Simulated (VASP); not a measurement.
**Run report: AlIn₃Sb₄, geometry relaxation (part 2 of 4)**

Continued. System: AlIn₃Sb₄ (8 atoms in the cell). Method: Kohn-Sham DFT of a periodic cell, PBEsol, VASP PAW PBE potentials, recommended, no spin polarisation (VASP 6.6.1); cutoff 200 eV, 8×8×4 k-mesh, Gaussian smearing of 0.02 eV. 

Geometry of the input (Å; fractional positions):
```
0.0000  -3.2606  -3.2606
3.2606  6.5212  -3.2606
6.5212  -3.2606  3.2606
In 0.7500  0.5000  0.2500
In 0.5000  -0.0000  0.5000
In 0.2500  0.5000  0.7500
Al 0.0000  0.0000  0.0000
Sb 0.8125  0.6250  0.9375
Sb 0.5625  0.1250  0.1875
Sb 0.3125  0.6250  0.4375
Sb 0.0625  0.1250  0.6875
```

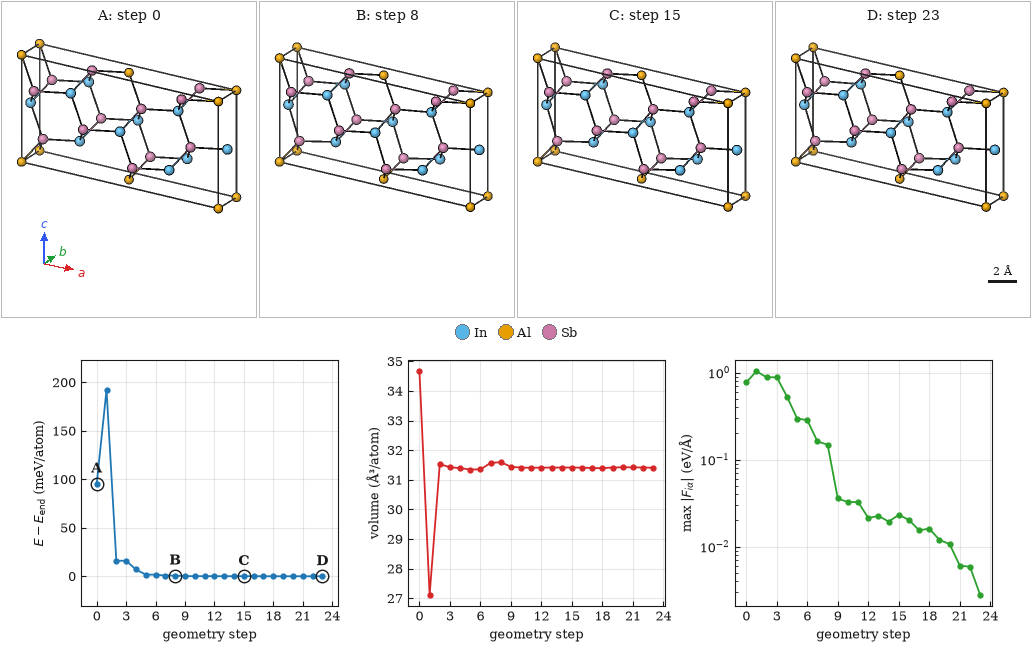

Figure 1. Frames of the relaxation (ball-and-stick view of the cell 2 times as large as that of the calculation, set on its symmetry axes, seen slightly off an axis) above the curves, on which the letters mark them (steps are counted from 0).

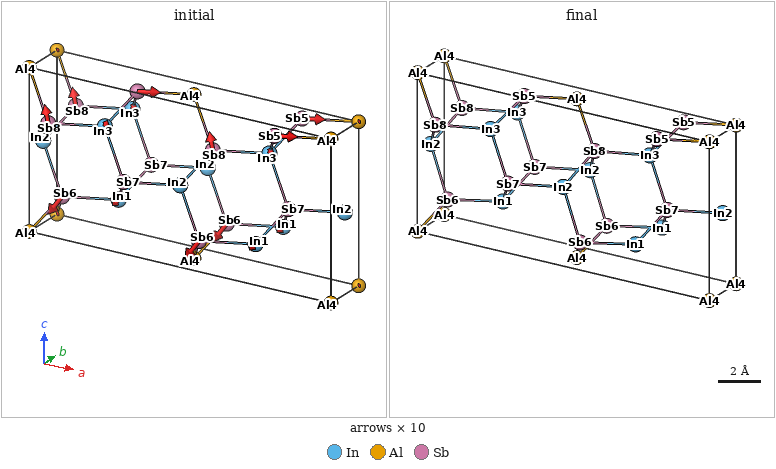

Figure 2. Before (left) and after (right) the relaxation, at one scale (ball-and-stick view of the cell 2 times as large as that of the calculation, set on its symmetry axes, seen slightly off an axis). The red arrows give the displacements (without the part carried along by the change of the cell), magnified 10 times. Over 23 geometry steps the energy falls by 95.6 meV per atom. The largest force component goes from 0.77 to 0.0028 eV/Å. The largest moves relative to the cell, 0.12 Å, are those of Sb5 and Sb6. By element the largest moves are Sb 0.12 Å, In 0.05 Å, Al 0.01 Å. The drawn cell changes as follows: a 15.294 → 14.797 Å (−3.2 %), b 4.611 → 4.463 Å (−3.2 %), c 7.987 → 7.727 Å (−3.2 %); the volume changes by −9.4 %. Among the contacts that change: Al4–Sb5 2.824 → 2.623 Å, Al4–Sb8 2.824 → 2.639 Å, Al4–Sb6 2.824 → 2.659 Å, In1–Sb7 2.824 → 2.750 Å. Among the angles that change: Sb6–Al4–Sb6 109.5° → 114.1°, Al4–Sb6–Al4 109.5° → 114.1°, In1–Sb5–In3 109.5° → 106.1°. The space group stays Cm (No. 8). (Atoms are counted from 1 in the order of the input.)

Parts of OUTCAR:
```
SYSTEM = AlIn3Sb4
   PREC = Accurate
   ENCUT = 200
   EDIFF = 1E-6
   ISMEAR = 0
   LREAL = .False.
   LASPH = .True.
   NELM = 80
   ISIF = 3
   GGA = PS
   IBRION = 2
   NSW = 60
   EDIFFG = -0.005

 ion  position               nearest neighbor table
   1  0.750  0.500  0.250-   7 2.82   5 2.82   6 2.82   7 2.82
   2  0.500  0.000  0.500-   8 2.82   6 2.82   7 2.82   8 2.82
   3  0.250  0.500  0.750-   5 2.82   5 2.82   7 2.82   8 2.82
   4  0.000  0.000  0.000-   6 2.82   5 2.82   6 2.82   8 2.82
   5  0.812  0.625  0.938-   1 2.82   3 2.82   4 2.82   3 2.82
   6  0.562  0.125  0.188-   1 2.82   2 2.82   4 2.82   4 2.82
   7  0.312  0.625  0.438-   1 2.82   2 2.82   3 2.82   1 2.82
   8  0.062  0.125  0.688-   2 2.82   3 2.82   4 2.82   2 2.82

  LATTYP: Found a base centered monoclinic cell.
 ALAT       =    15.2935148424
 B/A-ratio  =     0.3015113446
 C/A-ratio  =     0.5222329679
 COS(beta)  =    -0.1740776560

  Lattice vectors:

 A1 = (   3.2605883200,   3.2605883200,  -6.5211766400)
 A2 = (   3.2605883200,   6.5211766400,  -3.2605883200)
 A3 = (   6.5211766400,  -3.2605883200,   3.2605883200)

Analysis of symmetry for initial positions (statically):
=====================================================================
 Subroutine PRICEL returns:
 Original cell was already a primitive cell.

 Routine SETGRP: Setting up the symmetry group for a
 base centered monoclinic supercell.

 Subroutine GETGRP returns: Found  2 space group operations
 (whereof  2 operations were pure point group operations)
 out of a pool of  4 trial point group operations.

The static configuration has the point symmetry C_1h.

Analysis of symmetry for dynamics (positions and initial velocities):
=====================================================================
 Subroutine PRICEL returns:
 Original cell was already a primitive cell.

 Routine SETGRP: Setting up the symmetry group for a
 base centered monoclinic supercell.

 Subroutine GETGRP returns: Found  2 space group operations
 (whereof  2 operations were pure point group operations)
 out of a pool of  4 trial point group operations.

The dynamic configuration has the point symmetry C_1h.

 Subroutine INISYM returns: Found  2 space group operations
 (whereof  2 operations are pure point group operations),
 and found     1 'primitive' translations

----------------------------------------------------------------------------------------

                                     Primitive cell

  volume of cell :     277.3179

  direct lattice vectors                    reciprocal lattice vectors
     0.000000000 -3.260588320 -3.260588320     0.038336640 -0.115009919 -0.191683199
     3.260588320  6.521176640 -3.260588320     0.076673280  0.076673280 -0.076673280
     6.521176640 -3.260588320  3.260588320     0.115009919 -0.038336640  0.038336640

  length of vectors
     4.611168223  7.986777645  7.986777645     0.226802620  0.132802016  0.127148250

  position of ions in fractional coordinates (direct lattice)
     0.750000000  0.500000000  0.250000000
     0.500000000  0.000000000  0.500000000
     0.250000000  0.500000000  0.750000000
     0.000000000  0.000000000  0.000000000
     0.812500000  0.625000000  0.937500000
     0.562500000  0.125000000  0.187500000
     0.312500000  0.625000000  0.437500000
     0.062500000  0.125000000  0.687500000

  ion indices of the primitive-cell ions
   primitive index   ion index
                 1           1
                 2           2
                 3           3
                 4           4
                 5           5
                 6           6
                 7           7
                 8           8

----------------------------------------------------------------------------------------

 KPOINTS: Automatic mesh

Automatic generation of k-mesh.
 Grid dimensions read from file:
 generate k-points for:    8    8    4

 Generating k-lattice:

  Cartesian coordinates                     Fractional coordinates (reciprocal lattice)
     0.004792080 -0.014376240 -0.023960400     0.125000000  0.000000000 -0.000000000
     0.009584160  0.009584160 -0.009584160     0.000000000  0.125000000  0.000000000
     0.028752480 -0.009584160  0.009584160     0.000000000 -0.000000000  0.250000000

  Length of vectors
     0.028350327  0.016600252  0.031787062

  Shift w.r.t. Gamma in fractional coordinates (k-lattice)
     0.000000000  0.000000000  0.000000000

 Subroutine IBZKPT returns following result:
 ===========================================

 Found     78 irreducible k-points:

 Following reciprocal coordinates:
            Coordinates               Weight
  0.000000  0.000000  0.000000      1.000000
  0.125000  0.000000  0.000000      4.000000
  0.250000  0.000000  0.000000      4.000000
  0.375000  0.000000  0.000000      4.000000
  0.500000  0.000000  0.000000      2.000000
  0.000000  0.125000 -0.000000      2.000000
  0.125000  0.125000  0.000000      4.000000
  0.250000  0.125000 -0.000000      4.000000
  0.375000  0.125000  0.000000      4.000000
  0.500000  0.125000 -0.000000      4.000000
 -0.375000  0.125000 -0.000000      4.000000
 -0.250000  0.125000 -0.000000      2.000000
  0.000000  0.250000 -0.000000      2.000000
  0.125000  0.250000  0.000000      4.000000
  0.250000  0.250000  0.000000      4.000000
  0.375000  0.250000  0.000000      4.000000
  0.500000  0.250000 -0.000000      2.000000
  0.000000  0.375000 -0.000000      2.000000
  0.125000  0.375000  0.000000      4.000000
  0.250000  0.375000  0.000000      2.000000
  0.000000  0.500000 -0.000000      1.000000
  0.000000  0.000000  0.250000      2.000000
  0.125000  0.000000  0.250000      4.000000
  0.250000  0.000000  0.250000      4.000000
 [... further k-points ...]
   k-points           NKPTS =     78   k-points in BZ     NKDIM =     78   number of bands    NBANDS=     37
   number of dos      NEDOS =    301   number of ions     NIONS =      8
   total plane-waves  NPLWV =  38400
   dimension x,y,z NGX =    24 NGY =   40 NGZ =   40
   dimension x,y,z NGXF=    48 NGYF=   80 NGZF=   80
   ions per type =               3   1   4
   NGX,Y,Z   is equivalent  to a cutoff of   8.65,  8.33,  8.33 a.u.
   NGXF,Y,Z  is equivalent  to a cutoff of  17.31, 16.65, 16.65 a.u.
 SYSTEM =  AlIn3Sb4
   PREC   = accura    normal or accurate (medium, high low for compatibility)
   ISTART =      0    job   : 0-new  1-cont  2-samecut
   ICHARG =      2    charge: 1-file 2-atom 10-const
   ISPIN  =      1    spin polarized calculation?
   LNONCOLLINEAR =      F non collinear calculations
   LSORBIT =      F    spin-orbit coupling
   LASPH  =      T    aspherical Exc in radial PAW
   ENCUT  =  200.0 eV  14.70 Ry    3.83 a.u.   5.32  9.21  9.21*2*pi/ulx,y,z
   NELM   =     80;   NELMIN=  2; NELMDL= -5     # of ELM steps
   EDIFF  = 0.1E-05   stopping-criterion for ELM
   LREAL  =      F    real-space projection
   EDIFFG = -.5E-02   stopping-criterion for IOM
   NSW    =     60    number of steps for IOM
   IBRION =      2    ionic relax: 0-MD 1-quasi-New 2-CG
   NFREE  =      1    steps in history (QN), initial steepest desc. (CG)
   ISIF   =      3    stress and relaxation
   ISYM   =      2    0-nonsym 1-usesym 2-fastsym
   POTIM  = 0.5000    time-step for ionic-motion
   TEBEG  =    0.0;   TEEND  =   0.0 temperature during run
   PSTRESS=    0.0 pullay stress
   NELECT =      62.0000    total number of electrons
   NUPDOWN=      -1.0000    fix difference up-down
   EMIN   =  10.00;   EMAX   =-10.00  energy-range for DOS
   EFERMI =   0.00;   METHOD = LEGACY
   ISMEAR =     0;   SIGMA  =   0.02  broadening in eV -4-tet -1-fermi 0-gaus
   EFERMI_NEDOS =   21; number of points for ismear=-14 and -15
   IALGO  =     38    algorithm
   IMIX   =      4    mixing-type and parameters
     AMIX     =   0.40;   BMIX     =  1.00
     AMIX_MAG =   1.60;   BMIX_MAG =  1.00
  volume/ion in A,a.u.               =      34.66       233.93
  Fermi-wavevector in a.u.,A,eV,Ry     =   0.993603  1.877637 13.432302  0.987246
  Thomas-Fermi vector in A             =   2.125496
   LORBIT       =      0    0 simple, 1 ext, 2 COOP (PROOUT), +10 PAW based schemes
   GGA     = PS    functional components
   LHFCALC =     F    Hartree Fock is set to
   AEXX    =    0.0000 exact exchange contribution
   IVDW    =     0    specifies the selected vdW correction
   LEPSILON=     F    determine dielectric tensor
   LRPA    =     F    only Hartree local field effects (RPA)
 conjugate gradient relaxation of ions
 non-spin polarized calculation
 Gauss-broadening in eV      SIGMA  =   0.02
  energy-cutoff  :      200.00
  volume of cell :      277.32
 maximum number of plane-waves:      1808
 NGX is ok and might be reduce to    24
   NGX = 11   NGY = 19   NGZ = 19

--------------------------------------- Ionic step        1  -------------------------------------------

 number of electron      61.9999905 magnetization

 Free energy of the ion-electron system (eV)
  ---------------------------------------------------
  ext. energy  EPLUGINS =         0.00000000
  ---------------------------------------------------
  free energy    TOTEN  =       -31.39244827 eV

  energy without entropy =      -31.39233131  energy(sigma->0) =      -31.39238979

 E-fermi :   4.3529     XC(G=0):  -8.6185

 val. band max:        4.3505112242   @ k =   0.0000   0.0000   0.0000
 cond. band min:       4.8788609727   @ k =   0.0000   0.5000  -0.0000
 fundamental gap:      0.5283497485
 Fermi energy:         4.3528621552

 k-point     1 :       0.0000    0.0000    0.0000
  band No.  band energies     occupation
      1     -10.1937      2.00000
      2     -10.1783      2.00000
      3     -10.1619      2.00000
      4     -10.1358      2.00000
      5     -10.1357      2.00000
      6     -10.1250      2.00000
      7     -10.1150      2.00000
      8     -10.1132      2.00000
      9     -10.1063      2.00000
     10     -10.0689      2.00000
     11     -10.0671      2.00000
     12     -10.0637      2.00000
     13     -10.0549      2.00000
     14     -10.0478      2.00000
     15     -10.0472      2.00000
     16      -6.0920      2.00000
     17      -4.8390      2.00000
     18      -4.6339      2.00000
     19      -4.5596      2.00000
     20      -1.0762      2.00000
     21      -0.9770      2.00000
     22      -0.6527      2.00000
     23       1.8100      2.00000
     24       1.8577      2.00000
     25       2.7161      2.00000
     26       2.7579      2.00000
     27       3.4213      2.00000
     28       3.4229      2.00000
     29       4.1308      2.00000
     30       4.3419      1.56241
     31       4.3473      1.30590
     32       4.3505      1.13203
     33       4.8850      0.00000
     34       6.0270      0.00000
     35       6.1382      0.00000
     36       7.2799      0.00000
     37       7.2814      0.00000

 k-point     2 :       0.1250    0.0000    0.0000
  band No.  band energies     occupation
      1     -10.1934      2.00000
      2     -10.1747      2.00000
      3     -10.1625      2.00000
      4     -10.1306      2.00000
      5     -10.1261      2.00000
      6     -10.1238      2.00000
      7     -10.1214      2.00000
      8     -10.1142      2.00000
      9     -10.1064      2.00000
     10     -10.0693      2.00000
     11     -10.0661      2.00000
     12     -10.0611      2.00000
     13     -10.0544      2.00000
     14     -10.0521      2.00000
     15     -10.0503      2.00000
     16      -5.9946      2.00000
     17      -4.7886      2.00000
     18      -4.6054      2.00000
     19      -4.4962      2.00000
     20      -1.0434      2.00000
     21      -1.0007      2.00000
     22      -0.6559      2.00000
     23       1.6971      2.00000
     24       1.7637      2.00000
     25       2.4218      2.00000
     26       2.6823      2.00000
     27       2.7205      2.00000
     28       2.8502      2.00000
     29       3.2742      2.00000
     30       4.0362      2.00000
     31       4.2198      2.00000
     32       5.3484      0.00000
     33       5.6509      0.00000
     34       6.6632      0.00000
     35       6.7519      0.00000
     36       7.1817      0.00000
     37       7.5219      0.00000

 k-point     3 :       0.2500    0.0000    0.0000
  band No.  band energies     occupation
      1     -10.1938      2.00000
      2     -10.1756      2.00000
      3     -10.1663      2.00000
      4     -10.1469      2.00000
      5     -10.1243      2.00000
      6     -10.1216      2.00000
      7     -10.1141      2.00000
      8     -10.1110      2.00000
      9     -10.1083      2.00000
     10     -10.0741      2.00000
     11     -10.0695      2.00000
     12     -10.0632      2.00000
     13     -10.0605      2.00000
     14     -10.0557      2.00000
     15     -10.0523      2.00000
     16      -5.7142      2.00000
     17      -4.6506      2.00000
     18      -4.5094      2.00000
     19      -4.4011      2.00000
     20      -1.1145      2.00000
     21      -1.0085      2.00000
     22      -0.6674      2.00000
     23       1.4101      2.00000
     24       1.4926      2.00000
     25       1.5291      2.00000
     26       1.8558      2.00000
     27       2.3020      2.00000
     28       2.8249      2.00000
     29       2.8690      2.00000
     30       3.3402      2.00000
     31       3.8957      2.00000
     32       5.9620      0.00000
     33       6.3983      0.00000
     34       6.5855      0.00000
     35       7.1739      0.00000
     36       7.2856      0.00000
     37       7.7215      0.00000

 k-point     4 :       0.3750    0.0000    0.0000
  band No.  band energies     occupation
      1     -10.1971      2.00000
      2     -10.1801      2.00000
      3     -10.1705      2.00000
      4     -10.1486      2.00000
      5     -10.1192      2.00000
      6     -10.1169      2.00000
      7     -10.1108      2.00000
      8     -10.1084      2.00000
      9     -10.1065      2.00000
     10     -10.0784      2.00000
     11     -10.0692      2.00000
     12     -10.0638      2.00000
     13     -10.0574      2.00000
     14     -10.0557      2.00000
     15     -10.0537      2.00000
     16      -5.2924      2.00000
     17      -4.4991      2.00000
     18      -4.4624      2.00000
     19      -4.3802      2.00000
     20      -1.1690      2.00000
     21      -1.0916      2.00000
     22      -0.7309      2.00000
     23       0.3451      2.00000
     24       1.3245      2.00000
     25       1.5736      2.00000
     26       1.5954      2.00000
     27       2.3694      2.00000
     28       2.5506      2.00000
     29       2.5899      2.00000
     30       2.7115      2.00000
     31       3.4588      2.00000
     32       6.1196      0.00000
     33       6.3245      0.00000
     34       6.9447      0.00000
     35       7.2586      0.00000
     36       7.3914      0.00000
     37       7.7251      0.00000
```

(Continued in part 3 of 4.)

Run time: the PBEsol cell relaxation behind this (8 atoms in its input) took 13 min of wall time on 2 MPI ranks of Intel Xeon Platinum 8488C (Sapphire Rapids). The command was `mpirun -np 2 vasp_std > vasp.out`. The host was shared, so the time is rough.

A second look at the settings:

A setting needs another look in the VASP run above. ENCUT = 200 eV lies below the default cutoff (ENMAX) of the In_d potential. An incomplete basis shows most in the stress, where it acts as a false pressure (Pulay stress), and so also in a relaxed cell. The usual choice for stresses is about 1.3 times the largest ENMAX.

The run was repeated with this line in the INCAR, all else as before:

```
ENCUT = 320
```

|  | first run | second run |
| --- | --- | --- |
| relaxed volume per atom (Å³) | 31.41 | 33.06 |
| relaxed length of the first cell vector (Å) | 4.463 | 4.540 |
| relaxed length of the second cell vector (Å) | 7.728 | 7.860 |
| relaxed length of the third cell vector (Å) | 7.727 | 7.862 |
| gap on the k mesh (eV) | 0.37 | 0.06 |

With the change the relaxed volume per atom grows by 1.65 Å³ (5.3 %) and the gap falls by 0.31 eV. As far as this setting goes, the second run's values are the better ones. The other settings and the input cell are as before, and weren't tested. The table's cell vectors are those of the input file, which needn't be the axes named or drawn above.

Both runs used VASP 6.6.1, the later one in a build with local bug fixes that don't change this comparison. The second took 22 min on one core of an Intel Xeon 6975P-C, on a shared host.
